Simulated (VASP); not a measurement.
**Geometry relaxation, with input and output: AlN (part 3 of 3)**

Continued. System: AlN (P6₃mc, 4 atoms in the cell). Method: Kohn-Sham DFT of a periodic cell, PBE, VASP PAW PBE potentials, recommended, no spin polarisation (VASP 6.6.1); cutoff 350 eV, 12×12×6 k-mesh, Gaussian smearing of 0.02 eV. The structure derives from an entry of the Crystallography Open Database.

Geometry of the input (Å; fractional positions):
```
3.0884  0.0000  0.0000
-1.5442  2.6746  -0.0000
0.0000  0.0000  4.9385
Al 0.3333  0.6667  0.9988
Al 0.6667  0.3333  0.4988
N  0.3333  0.6667  0.3812
N  0.6667  0.3333  0.8812
```

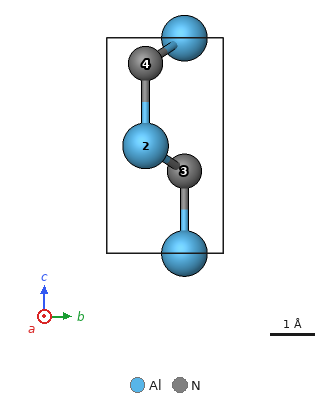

**Figure 1.** The input geometry (ball-and-stick view of the cell of the calculation, along the a axis; atoms are numbered from 1 in the order of the input). An atom can appear more than once, as a periodic image.

**Results in brief**

```json
{"quantity": "outcome", "value": "converged"}
{"quantity": "space group (tolerance 0.01 Å)", "value": "P6₃mc (186)"}
{"quantity": "electrons treated", "value": "16"}
{"quantity": "free energy", "value": "−29.6983 eV"}
{"quantity": "gap on the k-point mesh", "value": "4.41 eV"}
{"quantity": "pressure", "value": "0.01 GPa"}
{"quantity": "final volume", "value": "40.64 Å³"}
{"quantity": "largest force (length of the vector) at the end", "value": "0.001 eV/Å"}
{"quantity": "final cell", "value": "a = 3.085 Å, b = 3.085 Å, c = 4.931 Å, α = 90.00°, β = 90.00°, γ = 120.00°"}
{"quantity": "hardware", "value": "4 threads of AMD EPYC (Zen 3), 360 GiB of memory available, shared host"}
{"quantity": "wall time", "value": "37 s (CPU time 2.4 min)"}
{"quantity": "peak memory", "value": "0.11 GiB"}
```

A second look at the settings:

A setting needs another look in the VASP run above. ENCUT = 350 eV lies below the default cutoff (ENMAX) of the N potential. An incomplete basis shows most in the stress, where it acts as a false pressure (Pulay stress), and so also in a relaxed cell. The usual choice for stresses is about 1.3 times the largest ENMAX.

The run was repeated with this line in the INCAR, and nothing else changed:

```
ENCUT = 520
```

|  | first run | second run |
| --- | --- | --- |
| relaxed volume per atom (Å³) | 10.16 | 10.63 |
| relaxed length of the first cell vector (Å) | 3.085 | 3.129 |
| relaxed length of the third cell vector (Å) | 4.931 | 5.016 |
| gap on the k mesh (eV) | 4.41 | 4.06 |

With the change the relaxed volume per atom grows by 0.47 Å³ (4.6 %) and the gap falls by 0.35 eV. As far as this setting goes, the second run's values are the better ones. The other settings and the input cell are as before, and weren't tested.

Both runs used VASP 6.6.1, the later one in a build with local bug fixes that don't change this comparison. The second took 57 s on one core of an Intel Xeon 6975P-C, on a shared host.

Launch command:

```sh
cat potpaw_PBE.64/Al/POTCAR potpaw_PBE.64/N/POTCAR > POTCAR
mpirun -np 4 vasp_std > vasp.out
```
